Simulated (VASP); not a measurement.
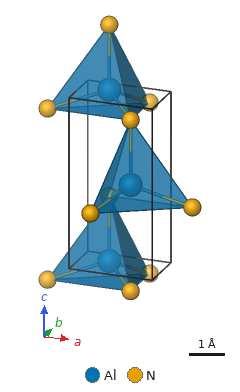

Crystalline AlN (set up in P6_3mc), before the relaxation. The picture is a polyhedral view of the cell of the calculation, seen slightly off an axis.

The run lets cell and atoms move.

Computed with Kohn-Sham DFT of a periodic cell, PBE, VASP PAW PBE potentials, recommended (VASP 6.6.1).

The input:
```
PREC     = Accurate       # precision mode
ENCUT    = 250            # plane-wave cutoff, eV
EDIFF    = 1E-7           # SCF threshold, eV
ISMEAR   = 0              # smearing method
SIGMA    = 0.02           # smearing width, eV
LREAL    = False          # projectors in reciprocal space
LASPH    = True           # aspherical terms in the spheres
NELM     = 80             # most SCF steps
ALGO     = Normal         # electronic algorithm
ISIF     = 3              # what is computed and relaxed
LWAVE    = False          # write WAVECAR
LCHARG   = False          # write CHGCAR
GGA      = PE             # functional
IBRION   = 2              # ionic algorithm
NSW      = 80             # ionic steps
EDIFFG   = -0.002         # ionic threshold
KPAR     = 4
```

Launched with:
```bash
cat potpaw_PBE.64/Al/POTCAR potpaw_PBE.64/N/POTCAR > POTCAR
mpirun -np 4 vasp_std > vasp.out
```

The structure:
```
Al N
1.0
     3.11300    0.00000    0.00000
    -1.55650    2.69594    0.00000
     0.00000    0.00000    4.98100
Al N
2 2
Direct
  0.33333 0.66667 0.00000
  0.66667 0.33333 0.50000
  0.33333 0.66667 0.38000
  0.66667 0.33333 0.88000
```

### Predict the outcome.

The energy falls by 149 meV per atom in 10 geometry steps. Largest force component: 0.13 eV/Å at the start, 0.0019 eV/Å at the end. Pressure: −36.81 GPa at the start and 0.01 GPa at the end. The largest moves relative to the cell, 0.011 Å, are those of Al and N atoms. By element the largest moves are N 0.011 Å, Al 0.011 Å. Cell: a = b 3.113 → 2.997 Å (−3.7 %), c 4.981 → 4.759 Å (−4.5 %). Volume −11.4 %. Some distances before and after: Al–N 1.894 → 1.816 Å. The space group stays P6_3mc (No. 186). At step 1 the optimiser overshot: the energy rose above the start, and later steps came back. The volume changes by over a tenth within one run on a fixed set of plane waves, so the end point should be relaxed again from the new cell.

After the run, drawn alike:

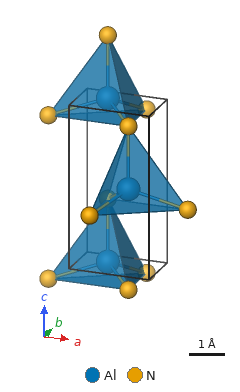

The PBE cell relaxation behind this (4 atoms in its input) took 22 s (wall time) on 4 MPI ranks of Intel Xeon Platinum 8259CL (Skylake/Cascade Lake). The host was shared with other jobs, which can slow a run.

Checking the settings:

There is a fault in the input of the VASP run above. ENCUT = 250 eV lies below the default cutoff (ENMAX) of the N potential. An incomplete basis shows most in the stress, where it acts as a false pressure (Pulay stress), and so also in a relaxed cell. The usual choice for stresses is about 1.3 times the largest ENMAX.

So the calculation was run again with this line in the INCAR, all else as before:

```
ENCUT = 520
```

|  | first run | second run |
| --- | --- | --- |
| relaxed volume per atom (Å³) | 9.26 | 10.63 |
| relaxed length of the first cell vector (Å) | 2.997 | 3.129 |
| relaxed length of the third cell vector (Å) | 4.759 | 5.016 |
| gap on the k mesh (eV) | 5.07 | 4.06 |

With the change the relaxed volume per atom grows by 1.37 Å³ (15 %) and the gap falls by 1.01 eV. As far as this setting goes, the second run's values are the better ones. The other settings and the input cell are as before, and weren't tested. The table's cell vectors are those of the input file, which needn't be the axes named or drawn above.

Both runs used VASP 6.6.1, the later one in a build with local bug fixes that don't change this comparison. The second took 46 s on one core of an Intel Xeon 6975P-C, on a shared host.
